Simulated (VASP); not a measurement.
# LiPd in VASP: a series of runs, part 2 of 2

VASP 6.6.1. The steps go on from the part before.

## 3. Relaxation of the atoms, PBE+ULG (the (0 0 1) slab of LiPd, cut from the database cell, not relaxed)

INCAR

```
SYSTEM = LiPd
PREC     = Accurate       ! precision mode
ENCUT    = 500            ! plane-wave cutoff, eV
EDIFF    = 1E-6           ! SCF threshold, eV
ISMEAR   = -1             ! smearing method
SIGMA    = 0.02           ! smearing width, eV
LREAL    = .FALSE.        ! projectors in reciprocal space
LASPH    = .TRUE.         ! aspherical terms in the spheres
NELM     = 60             ! most SCF steps
ALGO     = Normal         ! electronic algorithm
ISIF     = 2              ! what is computed and relaxed
LWAVE    = .FALSE.        ! write WAVECAR
LCHARG   = .FALSE.        ! write CHGCAR
LDIPOL   = .TRUE.       
IDIPOL   = 3            
DIPOL    = 0.5 0.5 0.500
GGA      = PE             ! functional
IVDW     = 3              ! dispersion correction
IBRION   = 2              ! ionic algorithm
NSW      = 60             ! ionic steps
EDIFFG   = -0.01          ! ionic threshold
```

KPOINTS

```
Automatic mesh
0
G
  11 11 1
  0 0 0
```

POSCAR

```
LiPd
1.0
    2.7669990074      0.0000000000      0.0000000000
   -1.3834995037      2.3962914327      0.0000000000
    0.0000000000      0.0000000000     25.3725000000
Pd Li
3 3
Direct
    0.0000000000      0.0000000000      0.2955956252
    0.0000000000      0.0000000000      0.4591191250
    0.0000000000      0.0000000000      0.6226426249
    0.6666666667      0.3333333334      0.3773573751
    0.6666666667      0.3333333334      0.5408808750
    0.6666666667      0.3333333334      0.7044043748
```

Potentials or basis: VASP PAW PBE potentials, minimal, release 54.

Command:

```sh
$ cat potpaw_PBE.54/Pd/POTCAR potpaw_PBE.54/Li/POTCAR > POTCAR
$ mpirun -np 1 vasp_std > vasp.out
```

OUTCAR:

```text
SYSTEM = LiPd
   PREC = Accurate
   ENCUT = 500
   EDIFF = 1E-6
   ISMEAR = -1
   LREAL = .FALSE.
   LASPH = .TRUE.
   NELM = 60
   ISIF = 2
   GGA = PE
   IVDW = 3
   IBRION = 2
   NSW = 60
   EDIFFG = -0.01
  IVDW =   3
  VDW_C6 =    0.238   0.045 Jnm^6/mol
  VDW_R0 =    2.899   2.451 A
  VDW_RADIUS =    50.000 A
  VDW_S6 =    0.7012 A
  VDW_D =    0.6966 A

 ion  position               nearest neighbor table
   1  0.000  0.000  0.296-   4 2.62   4 2.62   4 2.62
   2  0.000  0.000  0.459-   4 2.62   4 2.62   4 2.62   5 2.62   5 2.62   5 2.62
   3  0.000  0.000  0.623-   6 2.62   5 2.62   6 2.62   6 2.62   5 2.62   5 2.62
   4  0.667  0.333  0.377-   1 2.62   2 2.62   1 2.62   1 2.62   2 2.62   2 2.62
   5  0.667  0.333  0.541-   3 2.62   3 2.62   3 2.62   2 2.62   2 2.62   2 2.62
   6  0.667  0.333  0.704-   3 2.62   3 2.62   3 2.62

  LATTYP: Found a hexagonal cell.
 ALAT       =     2.7669990074
 C/A-ratio  =     9.1696816414

  Lattice vectors:

 A1 = (   2.7669990074,   0.0000000000,   0.0000000000)
 A2 = (  -1.3834995037,   2.3962914327,   0.0000000000)
 A3 = (   0.0000000000,   0.0000000000,  25.3725000000)

Analysis of symmetry for initial positions (statically):
=====================================================================
[... 185 lines left out ...]

  ULGs method for vdW energy calculation

  Number of pair interactions contributing to vdW energy:   63654
[... 153 lines left out ...]
  FREE ENERGIE OF THE ION-ELECTRON SYSTEM (eV)
  ---------------------------------------------------
  free  energy   TOTEN  =       -22.9738327459 eV

  energy  without entropy=      -22.9691987170  energy(sigma->0) =      -22.97151573

[... ionic steps 4 to 7 ...]

--------------------------------------- Ionic step        8  -------------------------------------------

 number of electron      32.9999989 magnetization

------------------------ aborting loop because EDIFF is reached ----------------------------------------
[... 107 lines left out ...]
--------------------------------------- Ionic step       10  -------------------------------------------

 number of electron      32.9999988 magnetization

 dipolmoment           0.000000      0.000000     -0.051446 electrons x Angstroem

 Free energy of the ion-electron system (eV)
  ---------------------------------------------------
  [two terms that belong to the potentials are left out]
  Ewald energy   TEWEN  =      6688.24494236
  -Hartree energ DENC   =     -9236.69288780
  -exchange      EXHF   =         0.00000000
  -V(xc)+E(xc)   XCENC  =      -100.95104782
  PAW double counting   =      2858.43008046    -2661.65772274
  entropy T*S    EENTRO =        -0.00442031
[... 1 line left out ...]
  Solvation  Ediel_sol  =         0.00000000
  ext. energy  EPLUGINS =         0.00000000
  ---------------------------------------------------
  free energy    TOTEN  =       -22.91995962 eV

  energy without entropy =      -22.91553931  energy(sigma->0) =      -22.91774947

 E-fermi :   0.7502     XC(G=0):  -5.9760

 val. band max:        0.7315952714   @ k =   0.4545   0.0000   0.0000
 cond. band min:       0.7550413554   @ k =   0.3636   0.0000   0.0000
[... 1 line left out ...]
 Fermi energy:         0.7502206036

[... 368 lines left out ...]
------------------------ aborting loop because EDIFF is reached ----------------------------------------

 vacuum level on the upper side and lower side of the slab       (xc-potential included)        -0.878         0.505

  ULGs method for vdW energy calculation

  Number of pair interactions contributing to vdW energy:   63711

  Edisp (eV):   -0.05557
[... 39 lines left out ...]
  FREE ENERGIE OF THE ION-ELECTRON SYSTEM (eV)
  ---------------------------------------------------
  free  energy   TOTEN  =       -22.9755276862 eV

  energy  without entropy=      -22.9711073773  energy(sigma->0) =      -22.97331753

 reached required accuracy - stopping structural energy minimisation

 vacuum level on the upper side and lower side of the slab         4.285         5.701
```

OSZICAR:

```text
N       E                     dE             d eps       ncg     rms          rms(c)
DAV:   1     0.176995996445E+03    0.17700E+03   -0.13305E+04   656   0.130E+03
DAV:   2    -0.127858945480E+02   -0.18978E+03   -0.17841E+03   792   0.256E+02
DAV:   3    -0.244411730654E+02   -0.11655E+02   -0.10714E+02   812   0.570E+01
[... 123 lines left out ...]
DAV:   4    -0.229199712245E+02    0.83691E-04   -0.15816E-04   768   0.119E-01    0.270E-02
DAV:   5    -0.229199674813E+02    0.37431E-05   -0.24040E-05   816   0.408E-02    0.184E-02
DAV:   6    -0.229199651126E+02    0.23688E-05   -0.28940E-05   792   0.394E-02    0.131E-02
DAV:   7    -0.229199597668E+02    0.53458E-05   -0.22575E-05   752   0.305E-02    0.391E-03
DAV:   8    -0.229199596217E+02    0.14507E-06   -0.10217E-06   416   0.989E-03
  10 F= -.22975528E+02 E0= -.22973318E+02  d E =-.642749E-04
```

It took 9.1 min on 1 thread of Intel Xeon Platinum 8375C at 2.90GHz (Ice Lake), shared host; peak memory 0.29 GiB.

What came out:

```
Free energy                     : -22.9755 eV
Energy gained by relaxing       : 3.6 meV/atom
Ionic steps                     : 10
Largest force after relaxing    : 0.010 eV/Å
Dispersion energy per atom      : -0.009 eV
Work function of the upper face : 3.53 eV
Work function of the lower face : 4.95 eV
```

Forces on the atoms (eV/Å):
```
Pd   0.000  0.000 -0.004
Pd   0.000  0.000 -0.007
Pd   0.000  0.000  0.010
Li   0.000  0.000 -0.005
Li   0.000  0.000 -0.002
Li   0.000  0.000  0.008
```

The path:
```
step  energy change (eV)  largest force (eV/Å)  pressure (GPa)
   1              0.0000                0.3309            0.29
   2             -0.0104                0.2366            0.32
   3             -0.0200                0.0998            0.47
   4             -0.0200                0.0944            0.45
   5             -0.0208                0.0652            0.47
   6             -0.0212                0.0459            0.45
   7             -0.0213                0.0292            0.47
   8             -0.0215                0.0230            0.46
   9             -0.0216                0.0193            0.43
  10             -0.0217                0.0098            0.43
```

Final structure:
```yaml
crystal:
  lattice:
    - [2.76700, 0.00000, 0.00000]
    - [-1.38350, 2.39629, 0.00000]
    - [0.00000, 0.00000, 25.37250]
  atoms:
    - { symbol: Pd, position: [0.00000, 0.00000, 0.29551] }
    - { symbol: Pd, position: [0.00000, 0.00000, 0.45988] }
    - { symbol: Pd, position: [0.00000, 0.00000, 0.62499] }
    - { symbol: Li, position: [0.66667, 0.33333, 0.37543] }
    - { symbol: Li, position: [0.66667, 0.33333, 0.54140] }
    - { symbol: Li, position: [0.66667, 0.33333, 0.70279] }
```

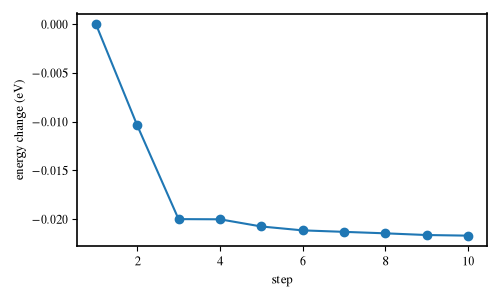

Energy along the run.

In VASP's log, the TOTEN of an electronic step leaves out the dispersion correction, which the final TOTEN includes.

Follow-up:

The output of the VASP run above holds a warning:

```
Your highest band is occupied at some k-points! Unless you are
performing a calculation for an insulator or semiconductor, without
unoccupied bands, you have included TOO FEW BANDS!! Please increase
the parameter NBANDS in file INCAR to ensure that the highest band
is unoccupied at all k-points. It is always recommended to include
a few unoccupied bands to accelerate the convergence of
molecular-dynamics runs (even for insulators or semiconductors),
since the presence of unoccupied bands improves wavefunction
prediction and helps to suppress 'band-crossings'.
```

With 20 bands the highest one wasn't always empty. A run without an empty band can't tell whether further states should be occupied, and if they should, its results are off.

So the calculation was run again with this line in the INCAR, all else as before:

```
NBANDS = 28
```

The warning no longer appears.

|  | first run | second run |
| --- | --- | --- |
| energy per atom, σ → 0 (eV) | -3.8289 | -3.8289 |
| pressure (GPa) | 0.43 | 0.42 |

Here the values hardly move, which could only be known by checking.

Both runs used VASP 6.6.1, the later one in a build with local bug fixes. The second took 198 s on one core of an Intel Xeon 6975P-C, on a shared host.
